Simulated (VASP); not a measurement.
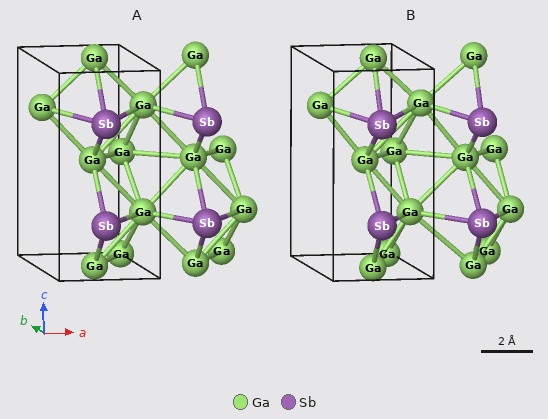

Two geometries of crystalline Ga3Sb (a generated structure, set up in P1), drawn at one scale. One is the start of a relaxation, the other its converged end. Style: ball-and-stick. Shown: the cell of the calculation, repeated 2 × 1 × 1 with one cell outlined, slightly off an axis.

These are results of VASP, Kohn-Sham DFT of a periodic cell, PBE, VASP PAW PBE potentials, recommended, not measurements. (plane-wave cutoff 520 eV; k-point mesh 6 × 5 × 3; occupations gaussian; smearing width 0.15 eV; no spin polarisation)

Question: Which one is relaxed?

Answer: Structure A is the relaxed one. The run lets cell and atoms move. Over 43 geometry steps the energy falls by 46.1 meV per atom. The largest force component goes from 0.73 to 0.021 eV/Å. Pressure: 1.55 GPa at the start and 0.12 GPa at the end. The atom that moves furthest relative to the cell is a Ga atom (0.26 Å roughly along +a). Largest moves by element: Ga 0.26 Å, Sb 0.16 Å. The drawn cell changes as follows: a 4.133 → 4.171 Å (+0.9 %), b 5.053 → 5.077 Å (+0.5 %), c 8.437 → 8.369 Å (−0.8 %), α 90.5° → 90.0°, β 92.2° → 92.4°, γ 92.2° → 91.0°; the volume changes by +0.6 %. Near-neighbour distances that change, for instance: Ga–Ga 3.483 → 3.080 Å, Ga–Sb 3.409 → 3.073 Å, Ga–Ga 2.574 → 2.901 Å, Ga–Sb 3.223 → 2.955 Å. Among the angles between lasting bonds that change: Ga–Ga–Ga 164.3° → 175.4°, Sb–Ga–Sb 99.1° → 88.1°, Ga–Ga–Sb 69.1° → 59.8°. The space group stays P1 (No. 1).

Run time: the PBE cell relaxation behind this (8 atoms in its input) needed 14 min of wall time on 4 MPI ranks of Intel Xeon Platinum 8488C (Sapphire Rapids). Command: `mpirun -np 4 vasp_std > vasp.out`. The host was shared with other jobs, which can slow a run.

Refining the calculation:

There is a warning in the output of the VASP run above:

```
You have a (more or less) 'small supercell' and for smaller cells
it is recommended to use the reciprocal-space projection scheme!
The real-space optimization is not efficient for small cells and it
is also less accurate ...
Therefore, set LREAL=.FALSE. in the INCAR file.
```

LREAL = Auto evaluates the projectors on a real-space grid. That approximation is meant to save time in large cells, and LREAL = .FALSE. avoids its error.

The run was repeated with this line in the INCAR, all else as before:

```
LREAL = .FALSE.
```

The warning no longer appears.

|  | first run | second run |
| --- | --- | --- |
| relaxed length of the first cell vector (Å) | 4.171 | 4.168 |
| relaxed length of the second cell vector (Å) | 5.077 | 5.095 |
| relaxed length of the third cell vector (Å) | 8.369 | 8.352 |

Here the values hardly move, which could only be known by checking. The table's cell vectors are those of the input file, which needn't be the axes named or drawn above.

Both runs used VASP 6.6.1, the later one in a build with local bug fixes. The second took 49 min on one core of an Intel Xeon 6975P-C, on a shared host.
